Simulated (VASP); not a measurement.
# CdSe (Cadmoselite) with r2SCAN + rVV10: from relaxation to properties, part 8 of 8

Aim: relax CdSe (Cadmoselite) with r2SCAN + rVV10, compute its properties on that cell and hold them against experiment. The start is a cell from a database of measured crystal structures.

VASP 6.6.1, plane waves and PAW; the level of theory is named at each step.

Still holding for the runs below: Spin-orbit coupling is off here; it would split degenerate levels, and it lifts a valence top of Se p states by about 0.1 eV.

So far, gap on the k-mesh (eV): step 3 (full relaxation (r2SCAN + rVV10), r2SCAN with rVV10) 1.07; step 4 (second relaxation, r2SCAN with rVV10) 1.07; step 7 (total and projected DOS (r2SCAN + rVV10), r2SCAN with rVV10) 1.08; step 9 (independent-particle dielectric function (r2SCAN + rVV10), r2SCAN with rVV10) 1.08; step 11 (starting orbitals for the hybrid, r2SCAN) 1.12.

The database entry behind the starting cell differs from later determinations by our own check (inner coordinate of an old entry), so it need not match the best structure at ambient conditions.

## 12. Bands along the symmetry lines (HSE06)

This step: HSE06; plane waves and PAW (Cd, Se) (VASP 6.6.1).

HSE06 mixes in a quarter of exact exchange at short range, at far higher cost; in semiconductors this cures much of the gap error, while metals seldom gain.

Input file INCAR:

```
SYSTEM = CdSe
PREC = Accurate
ENCUT = 400
EDIFF = 1E-06
NELM = 100
ISMEAR = 0
SIGMA = 0.05
LREAL = .FALSE.
ALGO = Normal
LHFCALC = .TRUE.
AEXX = 0.25
GGA = PE
HFSCREEN = 0.2
LASPH = .TRUE.
NBANDS = 24
PRECFOCK = Fast
LORBIT = 11
LWAVE = .FALSE.
LCHARG = .FALSE.
KPAR = 4
```

Input file POSCAR:

```
CdSe
1.0
    4.3156289234      0.0000000000      0.0000000000
   -2.1578144617      3.7374442810      0.0000000000
    0.0000000000      0.0000000000      7.0446329691
Cd Se
2 2
Direct
    0.3333333333      0.6666666667      0.0046907969
    0.6666666667      0.3333333333      0.5046907969
    0.3333333333      0.6666666667      0.3803092031
    0.6666666667      0.3333333333      0.8803092031
```

Input file KPOINTS:

```
Automatic mesh
0
Gamma
4 4 2
0 0 0
```

Input file KPOINTS_OPT:

```
Line mode
6
Line-mode
Reciprocal
  0.00000000   0.00000000   0.00000000 GAMMA
  0.50000000   0.00000000   0.00000000 M

  0.50000000   0.00000000   0.00000000 M
  0.33333333   0.33333333   0.00000000 K

  0.33333333   0.33333333   0.00000000 K
  0.00000000   0.00000000   0.00000000 GAMMA

  0.00000000   0.00000000   0.00000000 GAMMA
  0.00000000   0.00000000   0.50000000 A

  0.00000000   0.00000000   0.50000000 A
  0.50000000   0.00000000   0.50000000 L

  0.50000000   0.00000000   0.50000000 L
  0.33333333   0.33333333   0.50000000 H

  0.33333333   0.33333333   0.50000000 H
  0.00000000   0.00000000   0.50000000 A

  0.50000000   0.00000000   0.50000000 L
  0.50000000   0.00000000   0.00000000 M

  0.33333333   0.33333333   0.00000000 K
  0.33333333   0.33333333   0.50000000 H
```

Potentials, in the order of the species: Cd and Se (PBE family, release 64).

The WAVECAR or CHGCAR of an earlier step is read.

Run with:

```
> mpirun -np 4 vasp_std
```

The log of the run:

```text
[banner, memory and clock lines left out]
running    4 mpi-ranks, on    1 nodes
 distrk:  each k-point on    1 cores,    4 groups
 distr:  one band on    1 cores,    1 groups

 POSCAR found type information on POSCAR CdSe
 POSCAR found :  2 types and       4 ions
 LDA part: xc-table for (Slater+PW92), standard interpolation
 found WAVECAR, reading the header
 POSCAR, INCAR and KPOINTS ok, starting setup
 FFT: planning ... GRIDC
 FFT: planning ... GRID_SOFT
 FFT: planning ... GRID
 reading WAVECAR
 the WAVECAR file was read successfully
 initial charge from wavefunction
 entering main loop
       N       E                     dE             d eps       ncg     rms          rms(c)
DAV:   1    -0.136772786869E+02   -0.13677E+02   -0.43908E-01   384   0.568E+00    0.155E+00
DAV:   2    -0.136818694572E+02   -0.45908E-02   -0.42385E-02   432   0.204E+00    0.117E+00
DAV:   3    -0.136811327902E+02    0.73667E-03   -0.17121E-03   448   0.250E-01    0.698E-01
DAV:   4    -0.136810727930E+02    0.59997E-04   -0.53153E-04   440   0.110E-01    0.379E-01
DAV:   5    -0.136810543140E+02    0.18479E-04   -0.36888E-05   448   0.400E-02    0.214E-01
DAV:   6    -0.136810452745E+02    0.90395E-05   -0.68766E-06   416   0.167E-02    0.125E-01
DAV:   7    -0.136810440777E+02    0.11968E-05   -0.40575E-06   432   0.102E-02    0.737E-02
DAV:   8    -0.136810449991E+02   -0.92137E-06   -0.16060E-06   360   0.656E-03
   1 F= -.13681045E+02 E0= -.13681045E+02  d E =-.504426E-13
 Start KPOINTS_OPT (optional k-point list driver)
k-point batch [1-8\54]
       N       E                     dE             ncg
DAV:   1     0.222750354499E+03   -0.43757E+04      384
DAV:   2    -0.181832516732E+04   -0.20411E+04      432
DAV:   3    -0.194873215154E+04   -0.13041E+03      456
DAV:   4    -0.195132318515E+04   -0.25910E+01      464
DAV:   5    -0.195134274052E+04   -0.19555E-01      464
DAV:   6    -0.195134294419E+04   -0.20367E-03      448
DAV:   7    -0.195134294727E+04   -0.30742E-05      408
DAV:   8    -0.195134294734E+04   -0.76920E-07      320
[...]
k-point batch [49-54\54]
       N       E                     dE             ncg
DAV:   1     0.199893639758E+04   -0.57484E+04      288
DAV:   2     0.526834813331E+03   -0.14721E+04      304
DAV:   3     0.440269232119E+03   -0.86566E+02      368
DAV:   4     0.438699701107E+03   -0.15695E+01      336
DAV:   5     0.438688748968E+03   -0.10952E-01      344
DAV:   6     0.438688664173E+03   -0.84796E-04      336
DAV:   7     0.438688663415E+03   -0.75822E-06      256
```

The job ended after 20 min (4 MPI ranks of AMD EPYC 7R43, shared host; peak memory 1.1 GiB).

From OUTCAR (step 12):

```text
   k-points           NKPTS =      8   k-points in BZ     NKDIM =     32   number of bands    NBANDS=     24

   NELECT =      36.0000    total number of electrons

  exchange ACFDT corr.  =         0.00000000  see jH, gK, PRB 81, 115126

 E-fermi :   0.5116

 k-point     1 :       0.0000    0.0000    0.0000
  band No.  band energies     occupation
    ...
     14      -0.5415      2.00000
     15      -0.5415      2.00000
     16       0.2195      2.00000
     17       0.2652      2.00000
     18       0.2653      2.00000
     19       1.8823      0.00000
     20       3.4670      0.00000
     21       7.1839      0.00000
     22       7.1839      0.00000
     23       7.4810      0.00000
    ...

 POSITION                                       TOTAL-FORCE (eV/Angst)
 -----------------------------------------------------------------------------------
     -0.00000      2.49163      0.03304        -0.000000      0.000000      0.011181
      2.15781      1.24581      3.55536         0.000000     -0.000000      0.011181
     -0.00000      2.49163      2.67914        -0.000000      0.000000     -0.011181
      2.15781      1.24581      6.20146         0.000000      0.000000     -0.011181
 -----------------------------------------------------------------------------------
    total drift:                                0.000001      0.000001     -0.000269

  FREE ENERGIE OF THE ION-ELECTRON SYSTEM (eV)
  ---------------------------------------------------
  free  energy   TOTEN  =       -13.6810449991 eV

  energy  without entropy=      -13.6810449991  energy(sigma->0) =      -13.68104500

[... 8 parts as in an earlier step ...]

[... 8 further parts left out ...]
```

The k-mesh is coarse for exact exchange; levels may shift by about 0.1 eV on a finer one.

Numbers from this step:

```
SCF cycles                        : 8
free energy (TOTEN)               : -13.68 eV
Fermi energy                      : 0.5116 eV
least gap on mesh and path        : 1.617 eV
least direct gap on mesh and path : 1.617 eV
```

The electronic bands at the labelled points (eV, zero at the valence-band top; v1 is the highest filled band, c1 the lowest empty one):

```tsv
point	v4	v3	v2	v1	c1	c2	c3	c4
Γ	-0.81	-0.05	0.00	0.00	1.62	3.20	6.92	6.92
M	-2.79	-1.95	-1.39	-0.80	4.24	4.28	5.67	7.30
K	-3.21	-1.98	-1.98	-1.78	5.08	5.94	5.94	7.97
Γ	-0.81	-0.05	0.00	0.00	1.62	3.20	6.92	6.92
A	-0.42	-0.42	-0.42	-0.42	3.36	3.36	6.89	6.93
L	-1.42	-1.42	-1.42	-1.42	3.89	3.89	5.85	5.85
H	-2.57	-2.57	-1.18	-1.18	4.78	4.78	6.74	6.74
A	-0.42	-0.42	-0.42	-0.42	3.36	3.36	6.89	6.93
jump to L	-1.42	-1.42	-1.42	-1.42	3.89	3.89	5.85	5.85
M	-2.79	-1.95	-1.39	-0.80	4.24	4.28	5.67	7.30
jump to K	-3.21	-1.98	-1.98	-1.78	5.08	5.94	5.94	7.97
H	-2.57	-2.57	-1.18	-1.18	4.78	4.78	6.74	6.74
```

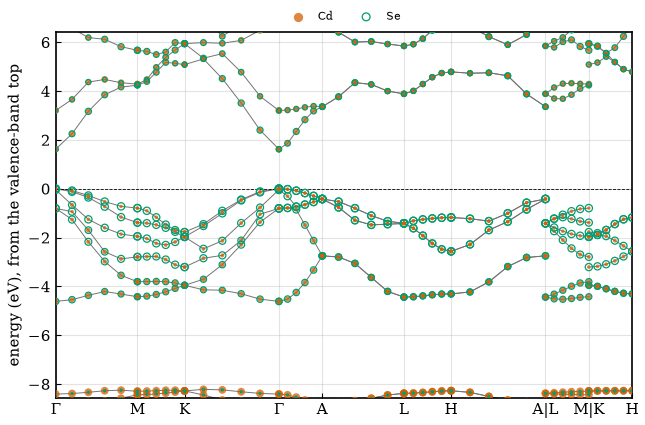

Electronic bands along the path; dots are coloured as in the legend, and their area grows with the weight.

The gap moves by +0.54 eV against r2SCAN with rVV10, which ran on another mesh.

## 13. Band structure (TB-mBJ)

This step: TB-mBJ; plane waves and PAW (Cd, Se) (VASP 6.6.1).

Levels along the symmetry lines show where the bands peak and cross; KPOINTS_OPT computes them in the converged potential. TB-mBJ is a local potential fitted to gaps: it costs far less than a hybrid but gives no energy.

Input file INCAR:

```
SYSTEM = CdSe
PREC = Accurate
ENCUT = 400
EDIFF = 1E-06
NELM = 150
ISMEAR = 0
SIGMA = 0.05
LREAL = .FALSE.
ALGO = Normal
METAGGA = MBJ
LASPH = .TRUE.
NBANDS = 32
LORBIT = 11
LWAVE = .FALSE.
LCHARG = .FALSE.
KPAR = 4
```

POSCAR is that of step 12.

Input file KPOINTS:

```
Automatic mesh
0
Gamma
6 6 3
0 0 0
```

KPOINTS_OPT, as its differences from that of step 12:

```diff
@@ -1,3 +1,3 @@
 Line mode
-6
+16
 Line-mode
```

Run with:

```
> mpirun -np 4 vasp_std
```

The log of the run:

```text
[... set-up lines as in an earlier step ...]
 entering main loop
       N       E                     dE             d eps       ncg     rms          rms(c)
DAV:   1     0.999022521779E+03    0.99902E+03   -0.14583E+04   904   0.826E+02
DAV:   2     0.792704395008E+03   -0.20632E+03   -0.19875E+03  1032   0.242E+02
DAV:   3     0.783621165577E+03   -0.90832E+01   -0.90416E+01  1088   0.514E+01
DAV:   4     0.783571474754E+03   -0.49691E-01   -0.49687E-01   944   0.380E+00
DAV:   5     0.783571134852E+03   -0.33990E-03   -0.33990E-03  1104   0.278E-01    0.131E+01
DAV:   6     0.783594781559E+03    0.23647E-01   -0.14441E+01  1032   0.322E+01    0.191E+01
DAV:   7     0.784139028736E+03    0.54425E+00   -0.86474E-01   968   0.628E+00    0.171E+01
DAV:   8     0.783702385909E+03   -0.43664E+00   -0.16140E-01  1048   0.228E+00    0.188E+01
DAV:   9     0.782343361940E+03   -0.13590E+01   -0.44315E+00   936   0.120E+01    0.408E+01
DAV:  10     0.784001601169E+03    0.16582E+01   -0.46833E-01  1032   0.298E+00    0.406E+01
DAV:  11     0.783852928331E+03   -0.14867E+00   -0.78776E-01   936   0.568E+00    0.312E+01
DAV:  12     0.785192389340E+03    0.13395E+01   -0.13897E+00   952   0.838E+00    0.131E+01
DAV:  13     0.787351054534E+03    0.21587E+01   -0.15289E+00  1040   0.869E+00    0.529E+00
DAV:  14     0.786944604627E+03   -0.40645E+00   -0.26900E-01   968   0.308E+00    0.282E+00
DAV:  15     0.786805722029E+03   -0.13888E+00   -0.10162E-01  1008   0.126E+00    0.241E+00
DAV:  16     0.786764849034E+03   -0.40873E-01   -0.54845E-03   984   0.282E-01    0.213E+00
DAV:  17     0.786398982783E+03   -0.36587E+00   -0.47119E-02   928   0.143E+00    0.246E+00
DAV:  18     0.786435726741E+03    0.36744E-01   -0.12535E-02  1056   0.565E-01    0.247E+00
DAV:  19     0.786417258309E+03   -0.18468E-01   -0.59284E-04  1000   0.132E-01    0.242E+00
DAV:  20     0.786286652665E+03   -0.13061E+00   -0.14364E-02   952   0.466E-01    0.293E+00
DAV:  21     0.786377893161E+03    0.91240E-01   -0.66307E-03   984   0.402E-01    0.272E+00
DAV:  22     0.786377919540E+03    0.26379E-04   -0.44810E-03  1000   0.263E-01    0.261E+00
DAV:  23     0.786482857382E+03    0.10494E+00   -0.74936E-03   976   0.342E-01    0.234E+00
DAV:  24     0.786746509416E+03    0.26365E+00   -0.86656E-02   976   0.106E+00    0.171E+00
DAV:  25     0.786890605882E+03    0.14410E+00   -0.58053E-02  1080   0.106E+00    0.170E+00
DAV:  26     0.786863272519E+03   -0.27333E-01   -0.75758E-03   928   0.511E-01    0.200E+00
DAV:  27     0.786943824028E+03    0.80552E-01   -0.32974E-03   928   0.268E-01    0.181E+00
DAV:  28     0.786932970525E+03   -0.10854E-01   -0.20867E-03  1008   0.224E-01    0.195E+00
DAV:  29     0.786960360486E+03    0.27390E-01   -0.22066E-04   976   0.982E-02    0.188E+00
DAV:  30     0.786939886245E+03   -0.20474E-01   -0.13712E-04   984   0.658E-02    0.199E+00
[...]
DAV:  59     0.787987239933E+03    0.62136E-04   -0.40664E-08   448   0.124E-03    0.540E-04
DAV:  60     0.787987189394E+03   -0.50540E-04   -0.67634E-09   448   0.430E-04    0.357E-04
DAV:  61     0.787987221605E+03    0.32211E-04   -0.79570E-10   448   0.166E-04    0.531E-04
DAV:  62     0.787987168084E+03   -0.53521E-04   -0.38181E-10   448   0.142E-04    0.217E-04
DAV:  63     0.787987157016E+03   -0.11068E-04   -0.33601E-10   448   0.920E-05    0.195E-04
DAV:  64     0.787987146431E+03   -0.10585E-04   -0.19097E-11   448   0.234E-05    0.166E-04
DAV:  65     0.787987124818E+03   -0.21613E-04   -0.12284E-10   448   0.495E-05    0.342E-05
DAV:  66     0.787987122903E+03   -0.19151E-05   -0.17751E-11   448   0.204E-05    0.396E-05
DAV:  67     0.787987119356E+03   -0.35470E-05   -0.38646E-12   448   0.779E-06    0.245E-05
DAV:  68     0.787987117508E+03   -0.18482E-05   -0.75048E-12   448   0.715E-06    0.164E-05
DAV:  69     0.787987113631E+03   -0.38771E-05    0.99542E-13   448   0.658E-06    0.451E-06
DAV:  70     0.787987113843E+03    0.21298E-06    0.24245E-12   448   0.494E-06
   1 F= 0.78798711E+03 E0= 0.78798711E+03  d E =-.214141E-16
 Start KPOINTS_OPT (optional k-point list driver)
k-point batch [1-14\144]
       N       E                     dE             ncg
DAV:   1     0.572660322030E+03   -0.48018E+04      920
DAV:   2    -0.233974530101E+04   -0.29124E+04     1000
DAV:   3    -0.246646186969E+04   -0.12672E+03     1088
DAV:   4    -0.246722513654E+04   -0.76327E+00      960
DAV:   5    -0.246723239172E+04   -0.72552E-02     1096
DAV:   6    -0.246723252938E+04   -0.13766E-03     1016
DAV:   7    -0.246723253260E+04   -0.32200E-05     1048
DAV:   8    -0.246723253269E+04   -0.93581E-07      704
[...]
k-point batch [141-144\144]
       N       E                     dE             ncg
DAV:   1     0.102924839150E+05   -0.37415E+04      256
DAV:   2     0.946256413620E+04   -0.82992E+03      296
DAV:   3     0.942741267772E+04   -0.35151E+02      320
DAV:   4     0.942722172169E+04   -0.19096E+00      280
DAV:   5     0.942721993023E+04   -0.17915E-02      320
DAV:   6     0.942721989840E+04   -0.31828E-04      280
DAV:   7     0.942721989769E+04   -0.70692E-06      304
```

It took 4.2 min on 4 MPI ranks; peak memory 0.78 GiB.

Parts of OUTCAR (step 13):

```text
   NELECT =      36.0000    total number of electrons

 E-fermi :   1.3840

 k-point     1 :       0.0000    0.0000    0.0000
  band No.  band energies     occupation
    ...
     14       0.4411      2.00000
     15       0.4411      2.00000
     16       1.0670      2.00000
     17       1.1063      2.00000
     18       1.1064      2.00000
     19       3.1019      0.00000
     20       4.4266      0.00000
     21       7.8233      0.00000
     22       7.8238      0.00000
     23       8.0630      0.00000
    ...

  Total      -59.0251898    -59.0251898    -59.1385666      0.0000000      0.0000000      0.0000000
  in kB     -832.2825363   -832.2825363   -833.8812016      0.0000000      0.0000000      0.0000000
  external PRESSURE =    -832.8154247 kB  Pullay stress =       0.0000000 kB

 POSITION                                       TOTAL-FORCE (eV/Angst)
 -----------------------------------------------------------------------------------
     -0.00000      2.49163      0.03304         0.000000     -0.000000     -0.010356
      2.15781      1.24581      3.55536        -0.000000     -0.000000     -0.010356
     -0.00000      2.49163      2.67914        -0.000000      0.000000      0.010356
      2.15781      1.24581      6.20146         0.000000     -0.000000      0.010356
 -----------------------------------------------------------------------------------
    total drift:                                0.000001      0.000002     -0.020627

  FREE ENERGIE OF THE ION-ELECTRON SYSTEM (eV)
  ---------------------------------------------------
  free  energy   TOTEN  =       787.9871138435 eV

  energy  without entropy=      787.9871138435  energy(sigma->0) =      787.98711384

[... 9 parts as in an earlier step ...]

[... 8 further parts left out ...]
```

This functional is a potential without an energy, so its energies, forces and stress mean nothing and are not read.

This step gave:

```
SCF cycles                        : 70
bands                             : 32
irreducible k-points              : 14
Fermi energy                      : 1.384 eV
least gap on mesh and path        : 1.996 eV
least direct gap on mesh and path : 1.996 eV
```

Electronic bands along the path, in eV, zero at the valence-band top; v1 is the highest filled band, c1 the lowest empty one:

```tsv
point	v4	v3	v2	v1	c1	c2	c3	c4
Γ	-0.67	-0.04	0.00	0.00	2.00	3.32	6.72	6.72
M	-2.32	-1.63	-1.13	-0.66	4.19	4.29	5.60	7.04
K	-2.66	-1.63	-1.63	-1.46	5.17	5.55	5.55	7.82
Γ	-0.67	-0.04	0.00	0.00	2.00	3.32	6.72	6.72
A	-0.34	-0.34	-0.34	-0.34	3.45	3.45	6.74	6.74
L	-1.19	-1.19	-1.18	-1.18	3.98	3.98	5.67	5.67
H	-2.11	-2.11	-0.99	-0.99	4.70	4.70	6.69	6.69
A	-0.34	-0.34	-0.34	-0.34	3.45	3.45	6.74	6.74
jump to L	-1.19	-1.19	-1.18	-1.18	3.98	3.98	5.67	5.67
M	-2.32	-1.63	-1.13	-0.66	4.19	4.29	5.60	7.04
jump to K	-2.66	-1.63	-1.63	-1.46	5.17	5.55	5.55	7.82
H	-2.11	-2.11	-0.99	-0.99	4.70	4.70	6.69	6.69
```

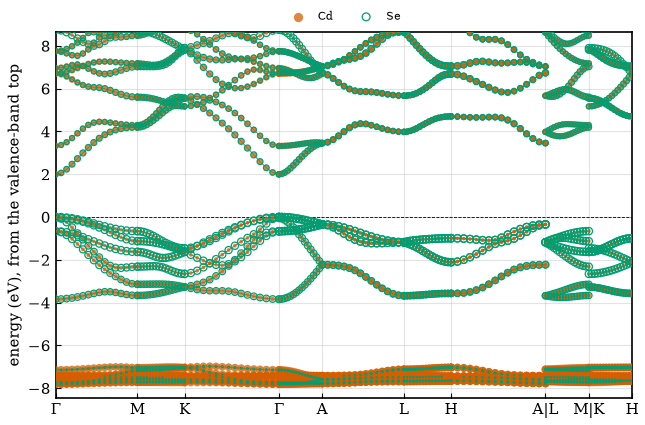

Electronic bands along the path; dots are coloured as in the legend, and their area grows with the weight.

The gap moves by +0.92 eV against r2SCAN with rVV10.

## 14. Outcome

| Property | Result |
| --- | --- |
| relaxed volume | 28.41 Å³/atom |
| relaxed conventional cell a, b, c | 4.316, 4.316, 7.045 Å; angles 90.0, 90.0, 120.0° |
| space group after relaxing, within 0.02 Å | P6_3mc (No. 186) |
| band gap | 1.07 eV, direct |
| gap among the points of the DOS mesh alone, an upper bound | 1.08 eV |
| highest zone-centre mode | 190 cm⁻¹ |
| strongest peak of ε2, mean over directions | 5.00 eV |
| ε1 at zero frequency, no local fields, mean | 6.75 |
| band gap (r2SCAN + rVV10 + SOC) | 0.957 eV, direct |
| band gap (HSE06) | 1.62 eV, direct |
| band gap (TB-mBJ) | 2.00 eV, direct |

What this shows: With r2SCAN + rVV10, CdSe (Cadmoselite) relaxes to 28.41 Å³/atom in space group P6_3mc (held by the symmetry of the run) and has a direct gap of 1.07 eV (1.62 eV with HSE06). Against the listed cell the volume lies +1.1 % (a +0.4 %, c +0.4 %). Vibrations at Γ (r2SCAN + rVV10): The highest mode in this list at Γ, 190.4 cm⁻¹, is mostly motion of Se (85 % of the kinetic energy). Band structure (r2SCAN + rVV10 + SOC): The path shows a direct gap of 0.96 eV (valence top at Γ, conduction bottom at Γ). Bands along the symmetry lines (HSE06): The path shows a direct gap of 1.62 eV (valence top at Γ, conduction bottom at Γ). Band structure (TB-mBJ): On this path the gap is direct, 2.00 eV, with the valence top at Γ and the conduction bottom at Γ. The other levels ran on the cell relaxed with r2SCAN + rVV10, and without spin-orbit coupling unless named. Semilocal functionals usually underestimate gaps. Modes at Γ alone can't show that the crystal is stable at other wave vectors, and the LO-TO splitting is not included. No search among competing phases was made, and a listed structure need not be the one stable at ambient conditions. All values are for a static lattice at zero temperature.

Computed beside measured:

| quantity | measured | r2SCAN with rVV10 |
| --- | --- | --- |
| lattice constant a (Å) | 4.2996 | 4.316 (+0.4 %) |
| lattice constant c (Å) | 7.0113 | 7.045 (+0.5 %) |

Measured values from arxiv:1211.7126 (2012).

How well it matches: The lattice constant a is off by +0.4 %: good agreement. The lattice constant c is off by +0.5 %: good agreement. The grades are ours: good and fair within 0.7 and 1.5 % for the lattice constant a and 0.8 and 2 % for the lattice constant c. For lattice constants the calculation has a static lattice, without zero-point motion or thermal expansion. As a rule both would widen the computed cell, so the excess over experiment is if anything larger than shown.

## Rerun: empty bands that hadn't converged along the path

The band run in step 12 has 24 bands, only 6 of them empty. An iterative solver converges its highest bands last, so on the path of KPOINTS_OPT the upper empty ones can be left too high. It shows where a point of the path comes twice with unlike levels, or where levels that symmetry makes equal are split.

Below, "first run" is the band run in step 12. The reruns have more bands, so that the tabulated ones lie well below the top. Each hybrid run starts from fresh semilocal orbitals, whose time isn't counted. Changes from the first run's INCAR to the rerun's:

```diff
-NBANDS = 24
+NBANDS = 48
-KPAR = 4
+KPAR = 8
```

KPAR sets how the ranks divide the work, and VASP may round the number of bands up to suit it. The runs side by side (c1 is the lowest empty band, counted from the valence top; where the path meets a point more than once, the visit that was furthest off is given):

| run | bands | level c4 at A (eV) | level c4 at K (eV) | level c3 at A (eV) | wall time |
| --- | --- | --- | --- | --- | --- |
| first run | 24 | 6.93 | 7.97 | 6.89 | 20 min on 4 ranks |
| the same again | 24 | 6.93 | 7.97 | 6.89 | 5.3 min on 8 ranks |
| test | 32 | 6.89 | 7.97 | 6.89 | 5.2 min on 8 ranks |
| rerun | 48 | 6.89 | 7.97 | 6.89 | 6.4 min on 16 ranks |

The last two rows agree within 0.01 eV, so the tabulated values have converged to about that. The first run was on 4 MPI ranks of AMD EPYC 7R43 (Zen 3), shared host. The later ones used another build of VASP 6.6.1, on AMD EPYC (Zen 3, Zen 4 and Zen 5) in virtual machines on shared hosts, so their times compare only roughly.

The level c4 at A goes from 6.93 to 6.89 eV. Over the whole path, the first run's four lowest empty bands were off by up to 1, 0, 2 and 37 meV, from c1 to c4. The tabulated levels of this run are uncertain by as much. Its gap holds to within 0.001 eV.

[Lines on the potential files, build, host, timing and source positions are cut from VASP's logs without a mark.]

[Logs are printed without paths, hosts, clocks, repeated set-up lines and the standing remarks that a program may print on its own settings, such as how far it seeks lower states.]

[Hosts, paths, dates, database ids (printed as entryN), source tags and the programs' standing remarks are cut or masked in the printed files.]

[A measured line is paired with the nearest computed mode of its activity, which favours agreement.]

[In band tables of VASP the shares of atoms and orbitals are scaled to a sum of 1 inside the atoms' spheres.]
